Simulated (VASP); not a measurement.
## Geometry relaxation, with input and output: AlGaSb$_{2}$ (part 4 of 5)

The same run, continued: AlGaSb$_{2}$ (interface cell, 16 atoms in the cell); Kohn-Sham DFT of a periodic cell, LDA, VASP PAW LDA potentials, recommended, no spin polarisation (VASP 6.6.1); cutoff 220 eV, 3×2×1 k-mesh, Gaussian smearing of 0.05 eV. 

Geometry of the input (Å; fractional positions):
```
4.3566  0.0000  0.0000
0.0000  6.1611  0.0000
-0.0000  0.0000  17.4266
Al 0.0000  0.0000  0.0000
Al 0.5000  0.5000  0.1261
Al 0.0000  0.0000  0.2521
Al 0.5000  0.5000  0.3782
Sb 0.0000  0.2500  0.1261
Sb 0.5000  0.7500  -0.0000
Sb 0.0000  0.2500  0.3782
Sb 0.5000  0.7500  0.2521
Sb 0.0000  0.2500  0.6282
Sb 0.5000  0.7500  0.5043
Sb 0.0000  0.2500  0.8761
Sb 0.5000  0.7500  0.7521
Ga 0.0000  0.0000  0.5043
Ga 0.5000  0.5000  0.6282
Ga 0.0000  0.0000  0.7521
Ga 0.5000  0.5000  0.8761
```

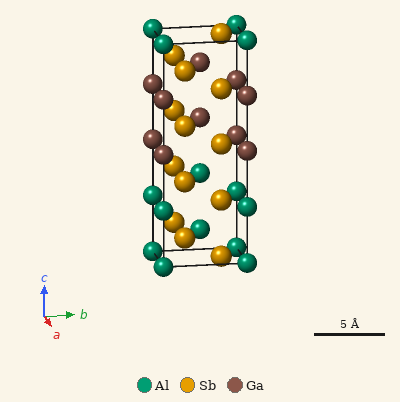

Fig. 1: The geometry at step 3, counting from 0 (spheres-only view of the cell of the calculation, seen slightly off an axis).

## Parts of OUTCAR, continued
```
 k-point     2 :       0.3333    0.0000    0.0000
  band No.  band energies     occupation
      1     -10.3212      2.00000
      2     -10.3145      2.00000
      3     -10.3043      2.00000
      4     -10.2965      2.00000
      5     -10.2898      2.00000
      6     -10.2806      2.00000
      7     -10.2678      2.00000
      8     -10.2651      2.00000
      9     -10.2565      2.00000
     10     -10.2559      2.00000
     11     -10.2516      2.00000
     12     -10.2503      2.00000
     13     -10.2459      2.00000
     14     -10.2446      2.00000
     15     -10.2384      2.00000
     16     -10.2331      2.00000
     17     -10.2255      2.00000
     18     -10.2199      2.00000
     19     -10.2164      2.00000
     20     -10.2109      2.00000
     21      -5.7226      2.00000
     22      -5.2570      2.00000
     23      -5.1989      2.00000
     24      -4.3343      2.00000
     25      -4.2788      2.00000
     26      -4.2636      2.00000
     27      -4.0706      2.00000
     28      -4.0540      2.00000
     29      -1.5391      2.00000
     30      -1.4738      2.00000
     31      -0.9867      2.00000
     32      -0.5512      2.00000
     33      -0.5336      2.00000
     34       0.5583      2.00000
     35       0.7298      2.00000
     36       1.2037      2.00000
     37       1.2624      2.00000
     38       1.5758      2.00000
     39       1.5814      2.00000
     40       2.1002      2.00000
     41       2.1045      2.00000
     42       2.2476      2.00000
     43       2.2498      2.00000
     44       2.4740      2.00000
     45       2.4752      2.00000
     46       2.8408      2.00000
     47       2.9346      2.00000
     48       2.9410      2.00000
     49       3.1475      2.00000
     50       3.1527      2.00000
     51       3.4667      2.00000
     52       4.7378      2.00000
     53       6.2379      0.00000
     54       6.2661      0.00000
     55       6.3870      0.00000
     56       6.3932      0.00000
     57       6.7378      0.00000
     58       6.7880      0.00000
     59       7.0414      0.00000
     60       7.4530      0.00000
     61       7.5957      0.00000
     62       7.7835      0.00000
     63       8.3276      0.00000
     64       8.3416      0.00000

 k-point     3 :       0.0000    0.5000    0.0000
  band No.  band energies     occupation
      1     -10.3161      2.00000
      2     -10.3098      2.00000
      3     -10.3050      2.00000
      4     -10.2959      2.00000
      5     -10.2797      2.00000
      6     -10.2784      2.00000
      7     -10.2759      2.00000
      8     -10.2662      2.00000
      9     -10.2613      2.00000
     10     -10.2605      2.00000
     11     -10.2530      2.00000
     12     -10.2476      2.00000
     13     -10.2459      2.00000
     14     -10.2395      2.00000
     15     -10.2342      2.00000
     16     -10.2279      2.00000
     17     -10.2202      2.00000
     18     -10.2151      2.00000
     19     -10.2144      2.00000
     20     -10.2094      2.00000
     21      -5.6226      2.00000
     22      -5.6158      2.00000
     23      -5.2239      2.00000
     24      -5.2216      2.00000
     25      -5.1417      2.00000
     26      -5.1367      2.00000
     27      -4.6719      2.00000
     28      -4.6683      2.00000
     29      -1.1202      2.00000
     30      -1.1187      2.00000
     31       0.0955      2.00000
     32       0.0964      2.00000
     33       0.2193      2.00000
     34       0.2208      2.00000
     35       1.2507      2.00000
     36       1.2520      2.00000
     37       3.1886      2.00000
     38       3.1913      2.00000
     39       3.2030      2.00000
     40       3.2041      2.00000
     41       3.2121      2.00000
     42       3.2181      2.00000
     43       3.4816      2.00000
     44       3.4844      2.00000
     45       3.4986      2.00000
     46       3.5022      2.00000
     47       3.6970      2.00000
     48       3.6974      2.00000
     49       3.7843      2.00000
     50       3.7850      2.00000
     51       3.8318      2.00000
     52       3.8354      2.00000
     53       5.5517      0.00000
     54       5.5526      0.00000
     55       6.3649      0.00000
     56       6.3691      0.00000
     57       6.7719      0.00000
     58       6.7734      0.00000
     59       6.8169      0.00000
     60       6.8230      0.00000
     61       7.8465      0.00000
     62       7.8497      0.00000
     63       8.3235      0.00000
     64       8.3280      0.00000

 k-point     4 :       0.3333    0.5000    0.0000
  band No.  band energies     occupation
      1     -10.3131      2.00000
      2     -10.3061      2.00000
      3     -10.2984      2.00000
      4     -10.2916      2.00000
      5     -10.2824      2.00000
      6     -10.2767      2.00000
      7     -10.2678      2.00000
      8     -10.2634      2.00000
      9     -10.2525      2.00000
     10     -10.2518      2.00000
     11     -10.2473      2.00000
     12     -10.2439      2.00000
     13     -10.2411      2.00000
     14     -10.2379      2.00000
     15     -10.2303      2.00000
     16     -10.2266      2.00000
     17     -10.2164      2.00000
     18     -10.2133      2.00000
     19     -10.2113      2.00000
     20     -10.2078      2.00000
     21      -5.1145      2.00000
     22      -5.1083      2.00000
     23      -4.7193      2.00000
     24      -4.7178      2.00000
     25      -4.6810      2.00000
     26      -4.6762      2.00000
     27      -4.1877      2.00000
     28      -4.1851      2.00000
     29      -1.2118      2.00000
     30      -1.2085      2.00000
     31      -0.8780      2.00000
     32      -0.8717      2.00000
     33      -0.2828      2.00000
     34      -0.2814      2.00000
     35      -0.2394      2.00000
     36      -0.2301      2.00000
     37       1.5626      2.00000
     38       1.5669      2.00000
     39       1.8286      2.00000
     40       1.8294      2.00000
     41       1.8364      2.00000
     42       1.8398      2.00000
     43       2.6189      2.00000
     44       2.6197      2.00000
     45       3.4741      2.00000
     46       3.4754      2.00000
     47       3.5626      2.00000
     48       3.5638      2.00000
     49       3.5847      2.00000
     50       3.5865      2.00000
     51       4.0455      2.00000
     52       4.0456      2.00000
     53       6.5528      0.00000
     54       6.5563      0.00000
     55       7.1039      0.00000
     56       7.1063      0.00000
     57       7.1848      0.00000
     58       7.1880      0.00000
     59       7.8506      0.00000
     60       7.8520      0.00000
     61       8.4123      0.00000
     62       8.4124      0.00000
     63       8.4481      0.00000
     64       8.4493      0.00000

------------------------ aborting loop because EDIFF is reached ----------------------------------------

  FORCE on cell =-STRESS in cart. coord.  units (eV):
  Direction    XX          YY          ZZ          XY          YZ          ZX
  --------------------------------------------------------------------------------------
  -------------------------------------------------------------------------------------
  Total      -12.2817203    -16.3228335      0.0824145      0.0000000     -0.0043513      0.0000000
  in kB      -43.9710726    -58.4390850      0.2950607      0.0000000     -0.0155785      0.0000000
  external PRESSURE =     -34.0383656 kB  Pullay stress =       0.0000000 kB

 VOLUME and BASIS-vectors are now :
 -----------------------------------------------------------------------------
  energy-cutoff  :      220.00
  volume of cell :      447.51
      direct lattice vectors                 reciprocal lattice vectors
     4.356573593  0.000000000  0.000000000     0.229538186  0.000000000  0.000000000
     0.000000000  6.161125460  0.000000000     0.000000000  0.162308008  0.000000000
     0.000000000  0.000000000 16.672380679     0.000000000  0.000000000  0.059979437

 POSITION                                       TOTAL-FORCE (eV/Angst)
 -----------------------------------------------------------------------------------
      0.00000      6.13966      0.00637         0.000000     -0.001310      0.007608
      2.17829      3.06211      2.10411         0.000000      0.001018      0.011034
      0.00000      6.14415      4.20749         0.000000     -0.003190      0.011332
      2.17829      3.06130      6.31077         0.000000      0.001242      0.011967
      0.00000      1.55827      2.10700         0.000000     -0.011439      0.010857
      2.17829      4.63357      0.00365         0.000000     -0.006025      0.002482
      0.00000      1.55007      6.31484         0.000000     -0.005889      0.014772
      2.17829      4.63778      4.20406         0.000000     -0.008020      0.014428
      0.00000      1.56357     10.46765         0.000000      0.009235     -0.009962
      2.17829      4.64979      8.40399         0.000000      0.002045     -0.003535
      0.00000      1.57199     14.59706         0.000000      0.003940     -0.017858
      2.17829      4.64519     12.53992         0.000000      0.005311     -0.015986
      0.00000      6.14090      8.40280         0.000000      0.000056     -0.002893
      2.17829      3.05775     10.47197         0.000000      0.003774     -0.010797
      0.00000      6.13700     12.53547         0.000000      0.008225     -0.011045
      2.17829      3.05815     14.59903         0.000000      0.001026     -0.012403
 -----------------------------------------------------------------------------------
    total drift:                                0.000000     -0.001720     -0.000350

  FREE ENERGIE OF THE ION-ELECTRON SYSTEM (eV)
  ---------------------------------------------------
  free  energy   TOTEN  =       -70.5025359713 eV

  energy  without entropy=      -70.5025357209  energy(sigma->0) =      -70.50253585

 reached required accuracy - stopping structural energy minimisation
```

## CONTCAR
```
AlGaSb2
   1.00000000000000
     4.3565735925000002    0.0000000000000000    0.0000000000000000
     0.0000000000000000    6.1611254600000001    0.0000000000000000
     0.0000000000000000    0.0000000000000000   16.6723806787570936
  Al              Sb              Ga
     4     8     4
Direct
     0.0000000000000000    0.9965158856671434    0.0003821506872705
     0.5000000000000000    0.4970042163853936    0.1262030993094035
     0.0000000000000000    0.9972442722877561    0.2523631067752262
     0.5000000000000000    0.4968741736009605    0.3785166004936107
     0.0000000000000000    0.2529203604322815    0.1263768814592383
     0.5000000000000000    0.7520654131237440    0.0002189381707742
     0.0000000000000000    0.2515893621981909    0.3787605515473484
     0.5000000000000000    0.7527486943000309    0.2521572682705172
     0.0000000000000000    0.2537798064889336    0.6278438976564218
     0.5000000000000000    0.7546975078106992    0.5040663012311883
     0.0000000000000000    0.2551467807162494    0.8755234428199619
     0.5000000000000000    0.7539522087143012    0.7521371169208821
     0.0000000000000000    0.9967179541020695    0.5039952372493215
     0.5000000000000000    0.4962970745587270    0.6281028732059409
     0.0000000000000000    0.9960845630328586    0.7518706994232136
     0.5000000000000000    0.4963617265806605    0.8756418199796865

  0.00000000E+00  0.00000000E+00  0.00000000E+00
  0.00000000E+00  0.00000000E+00  0.00000000E+00
  0.00000000E+00  0.00000000E+00  0.00000000E+00
  0.00000000E+00  0.00000000E+00  0.00000000E+00
  0.00000000E+00  0.00000000E+00  0.00000000E+00
  0.00000000E+00  0.00000000E+00  0.00000000E+00
  0.00000000E+00  0.00000000E+00  0.00000000E+00
  0.00000000E+00  0.00000000E+00  0.00000000E+00
  0.00000000E+00  0.00000000E+00  0.00000000E+00
  0.00000000E+00  0.00000000E+00  0.00000000E+00
  0.00000000E+00  0.00000000E+00  0.00000000E+00
  0.00000000E+00  0.00000000E+00  0.00000000E+00
  0.00000000E+00  0.00000000E+00  0.00000000E+00
  0.00000000E+00  0.00000000E+00  0.00000000E+00
  0.00000000E+00  0.00000000E+00  0.00000000E+00
  0.00000000E+00  0.00000000E+00  0.00000000E+00
```

## Trajectory as extended XYZ (Å, eV, eV/Å), 9 frames, from step=0 to step=8
```
16
Lattice="4.3566 0.0000 0.0000 0.0000 6.1611 0.0000 0.0000 0.0000 17.4266" Properties=species:S:1:pos:R:3:forces:R:3 step=0 energy=-70.08206
Al    0.0000    0.0000    0.0000    0.0000  -0.0105   0.1009
Al    2.1783    3.0806    2.1969    0.0000   0.0682   0.0015
Al    0.0000    0.0000    4.3939    0.0000   0.0703   0.0043
Al    2.1783    3.0806    6.5908    0.0000   0.0576   0.0249
Sb    0.0000    1.5403    2.1969    0.0000  -0.0706   0.0228
Sb    2.1783    4.6208    0.0000    0.0000  -0.0587   0.0456
Sb    0.0000    1.5403    6.5908    0.0000  -0.1230   0.0881
Sb    2.1783    4.6208    4.3939    0.0000  -0.0634  -0.0142
Sb    0.0000    1.5403   10.9475    0.0000   0.0534  -0.0317
Sb    2.1783    4.6208    8.7877    0.0000   0.0505  -0.0390
Sb    0.0000    1.5403   15.2669    0.0000   0.1249  -0.1138
Sb    2.1783    4.6208   13.1072    0.0000   0.0432   0.0179
Ga    0.0000    0.0000    8.7877    0.0000   0.0071  -0.0768
Ga    2.1783    3.0806   10.9475    0.0000  -0.0490  -0.0025
Ga    0.0000    0.0000   13.1072    0.0000  -0.0523   0.0039
Ga    2.1783    3.0806   15.2669    0.0000  -0.0479  -0.0319
16
Lattice="4.3566 0.0000 0.0000 0.0000 6.1611 0.0000 0.0000 0.0000 16.4235" Properties=species:S:1:pos:R:3:forces:R:3 step=1 energy=-70.33668
Al    0.0000    6.1606    0.0046    0.0000  -0.5329   0.0428
Al    2.1783    3.0839    2.0705    0.0000  -0.5032   0.0094
Al    0.0000    0.0034    4.1411    0.0000  -0.4929   0.0226
Al    2.1783    3.0833    6.2125    0.0000  -0.5020   0.0293
Sb    0.0000    1.5369    2.0715    0.0000   0.5085   0.0247
Sb    2.1783    4.6180    0.0021    0.0000   0.4651   0.0252
Sb    0.0000    1.5343    6.2154    0.0000   0.4263   0.0624
Sb    2.1783    4.6178    4.1403    0.0000   0.4989   0.0020
Sb    0.0000    1.5429   10.3158    0.0000   0.4950  -0.0298
Sb    2.1783    4.6233    8.2801    0.0000   0.5447  -0.0275
Sb    0.0000    1.5463   14.3829    0.0000   0.5816  -0.0454
Sb    2.1783    4.6229   12.3535    0.0000   0.5054   0.0029
Ga    0.0000    0.0003    8.2784    0.0000  -0.4689  -0.0408
Ga    2.1783    3.0782   10.3172    0.0000  -0.5042  -0.0038
Ga    0.0000    6.1586   12.3529    0.0000  -0.5156  -0.0320
Ga    2.1783    3.0783   14.3866    0.0000  -0.5056  -0.0421
16
Lattice="4.3566 0.0000 0.0000 0.0000 6.1611 0.0000 0.0000 0.0000 16.7742" Properties=species:S:1:pos:R:3:forces:R:3 step=2 energy=-70.45107
Al    0.0000    6.1608    0.0029    0.0000  -0.3214   0.0681
Al    2.1783    3.0827    2.1147    0.0000  -0.2693   0.0056
Al    0.0000    0.0022    4.2295    0.0000  -0.2634   0.0163
Al    2.1783    3.0824    6.3448    0.0000  -0.2743   0.0306
Sb    0.0000    1.5381    2.1153    0.0000   0.2706   0.0244
Sb    2.1783    4.6190    0.0013    0.0000   0.2484   0.0349
Sb    0.0000    1.5364    6.3466    0.0000   0.1989   0.0760
Sb    2.1783    4.6189    4.2289    0.0000   0.2685  -0.0053
Sb    0.0000    1.5420   10.5367    0.0000   0.3123  -0.0312
Sb    2.1783    4.6224    8.4576    0.0000   0.3406  -0.0333
Sb    0.0000    1.5442   14.6920    0.0000   0.3932  -0.0750
Sb    2.1783    4.6222   12.6170    0.0000   0.3136   0.0103
Ga    0.0000    0.0002    8.4565    0.0000  -0.2677  -0.0487
Ga    2.1783    3.0790   10.5375    0.0000  -0.3149   0.0002
Ga    0.0000    6.1595   12.6166    0.0000  -0.3220  -0.0254
Ga    2.1783    3.0791   14.6944    0.0000  -0.3131  -0.0474
16
Lattice="4.3566 0.0000 0.0000 0.0000 6.1611 0.0000 0.0000 0.0000 16.7200" Properties=species:S:1:pos:R:3:forces:R:3 step=3 energy=-70.49514
Al    0.0000    6.1463    0.0063    0.0000  -0.1000   0.0086
Al    2.1783    3.0708    2.1081    0.0000  -0.1060   0.0119
Al    0.0000    6.1517    4.2166    0.0000  -0.0964   0.0206
Al    2.1783    3.0702    6.3257    0.0000  -0.1085   0.0231
Sb    0.0000    1.5500    2.1097    0.0000   0.1052   0.0243
Sb    2.1783    4.6300    0.0030    0.0000   0.0686   0.0091
Sb    0.0000    1.5450    6.3297    0.0000   0.0704   0.0299
Sb    2.1783    4.6307    4.2150    0.0000   0.0959   0.0036
Sb    0.0000    1.5561   10.5011    0.0000   0.1026  -0.0270
Sb    2.1783    4.6378    8.4286    0.0000   0.1390  -0.0088
Sb    0.0000    1.5622   14.6408    0.0000   0.1326  -0.0209
Sb    2.1783    4.6364   12.5767    0.0000   0.1129  -0.0020
Ga    0.0000    6.1494    8.4268    0.0000  -0.1034  -0.0062
Ga    2.1783    3.0648   10.5034    0.0000  -0.1026  -0.0087
Ga    0.0000    6.1449   12.5747    0.0000  -0.1107  -0.0256
Ga    2.1783    3.0649   14.6447    0.0000  -0.0995  -0.0320
16
Lattice="4.3566 0.0000 0.0000 0.0000 6.1611 0.0000 0.0000 0.0000 16.6888" Properties=species:S:1:pos:R:3:forces:R:3 step=4 energy=-70.50184
Al    0.0000    6.1381    0.0082    0.0000   0.0270  -0.0225
Al    2.1783    3.0640    2.1044    0.0000  -0.0112   0.0153
Al    0.0000    6.1450    4.2091    0.0000   0.0003   0.0229
Al    2.1783    3.0632    6.3147    0.0000  -0.0125   0.0193
Sb    0.0000    1.5569    2.1064    0.0000   0.0092   0.0242
Sb    2.1783    4.6363    0.0040    0.0000  -0.0351  -0.0046
Sb    0.0000    1.5499    6.3200    0.0000  -0.0039   0.0043
Sb    2.1783    4.6375    4.2070    0.0000  -0.0039   0.0082
Sb    0.0000    1.5642   10.4807    0.0000  -0.0188  -0.0248
Sb    2.1783    4.6467    8.4120    0.0000   0.0219   0.0042
Sb    0.0000    1.5725   14.6115    0.0000  -0.0176   0.0076
Sb    2.1783    4.6445   12.5536    0.0000  -0.0037  -0.0082
Ga    0.0000    6.1425    8.4097    0.0000  -0.0078   0.0168
Ga    2.1783    3.0566   10.4839    0.0000   0.0202  -0.0135
Ga    0.0000    6.1365   12.5506    0.0000   0.0119  -0.0254
Ga    2.1783    3.0567   14.6162    0.0000   0.0241  -0.0238
16
Lattice="4.3566 0.0000 0.0000 0.0000 6.1611 0.0000 0.0000 0.0000 16.6905" Properties=species:S:1:pos:R:3:forces:R:3 step=5 energy=-70.50183
Al    0.0000    6.1385    0.0080    0.0000   0.0201  -0.0208
Al    2.1783    3.0644    2.1046    0.0000  -0.0163   0.0151
Al    0.0000    6.1454    4.2095    0.0000  -0.0049   0.0228
Al    2.1783    3.0636    6.3153    0.0000  -0.0176   0.0195
Sb    0.0000    1.5565    2.1066    0.0000   0.0146   0.0242
Sb    2.1783    4.6360    0.0039    0.0000  -0.0293  -0.0038
Sb    0.0000    1.5497    6.3206    0.0000   0.0002   0.0057
Sb    2.1783    4.6372    4.2074    0.0000   0.0017   0.0080
Sb    0.0000    1.5638   10.4818    0.0000  -0.0121  -0.0249
Sb    2.1783    4.6462    8.4130    0.0000   0.0285   0.0035
Sb    0.0000    1.5719   14.6131    0.0000  -0.0093   0.0061
Sb    2.1783    4.6441   12.5548    0.0000   0.0028  -0.0078
Ga    0.0000    6.1429    8.4106    0.0000  -0.0134   0.0154
Ga    2.1783    3.0570   10.4850    0.0000   0.0132  -0.0132
Ga    0.0000    6.1370   12.5519    0.0000   0.0048  -0.0255
Ga    2.1783    3.0572   14.6177    0.0000   0.0172  -0.0243
16
Lattice="4.3566 0.0000 0.0000 0.0000 6.1611 0.0000 0.0000 0.0000 16.6709" Properties=species:S:1:pos:R:3:forces:R:3 step=6 energy=-70.50226
Al    0.0000    6.1393    0.0070    0.0000  -0.0004  -0.0040
Al    2.1783    3.0634    2.1028    0.0000  -0.0153   0.0136
Al    0.0000    6.1450    4.2057    0.0000  -0.0122   0.0164
Al    2.1783    3.0626    6.3089    0.0000  -0.0147   0.0161
Sb    0.0000    1.5574    2.1053    0.0000   0.0086   0.0177
Sb    2.1783    4.6346    0.0037    0.0000  -0.0089  -0.0004
Sb    0.0000    1.5498    6.3135    0.0000   0.0037   0.0125
Sb    2.1783    4.6374    4.2029    0.0000   0.0045   0.0120
Sb    0.0000    1.5634   10.4682    0.0000   0.0070  -0.0175
Sb    2.1783    4.6478    8.4032    0.0000   0.0223  -0.0007
Sb    0.0000    1.5717   14.5961    0.0000   0.0070  -0.0096
Sb    2.1783    4.6444   12.5397    0.0000   0.0116  -0.0134
Ga    0.0000    6.1420    8.4014    0.0000  -0.0137   0.0048
Ga    2.1783    3.0575   10.4719    0.0000   0.0011  -0.0121
Ga    0.0000    6.1370   12.5358    0.0000  -0.0004  -0.0173
Ga    2.1783    3.0579   14.5992    0.0000  -0.0001  -0.0181
```

(Continued in part 5 of 5.)

The LDA cell relaxation behind this (16 atoms in its input) took 27 s on 8 MPI ranks of Intel Xeon Platinum 8559C (Emerald Rapids). Command: `mpirun -np 8 vasp_std > vasp.out`. The host was shared with other jobs, which can slow a run.

A second look at the settings:

There is a fault in the input of the VASP run above. ENCUT = 220 eV lies below the default cutoff (ENMAX) of the Ga_d potential. An incomplete basis shows most in the stress, where it acts as a false pressure (Pulay stress), and so also in a relaxed cell. The usual choice for stresses is about 1.3 times the largest ENMAX.

So the calculation was run again with this line in the INCAR, and nothing else changed:

```
ENCUT = 380
```

|  | first run | second run |
| --- | --- | --- |
| relaxed volume per atom (Å³) | 27.97 | 28.78 |
| relaxed length of the third cell vector (Å) | 16.672 | 17.157 |
| gap on the k mesh (eV) | 0.33 | 0.46 |

With the change the relaxed volume per atom grows by 0.81 Å³ (2.9 %) and the gap rises by 0.13 eV. As far as this setting goes, the second run's values are the better ones. The other settings and the input cell are as before, and weren't tested. Both runs hold part of the cell fixed (LATTICE_CONSTRAINTS).

Both runs used VASP 6.6.1, the later one in a build with local bug fixes that don't change this comparison. The second took 240 s on one core of an Intel Xeon 6975P-C, on a shared host.
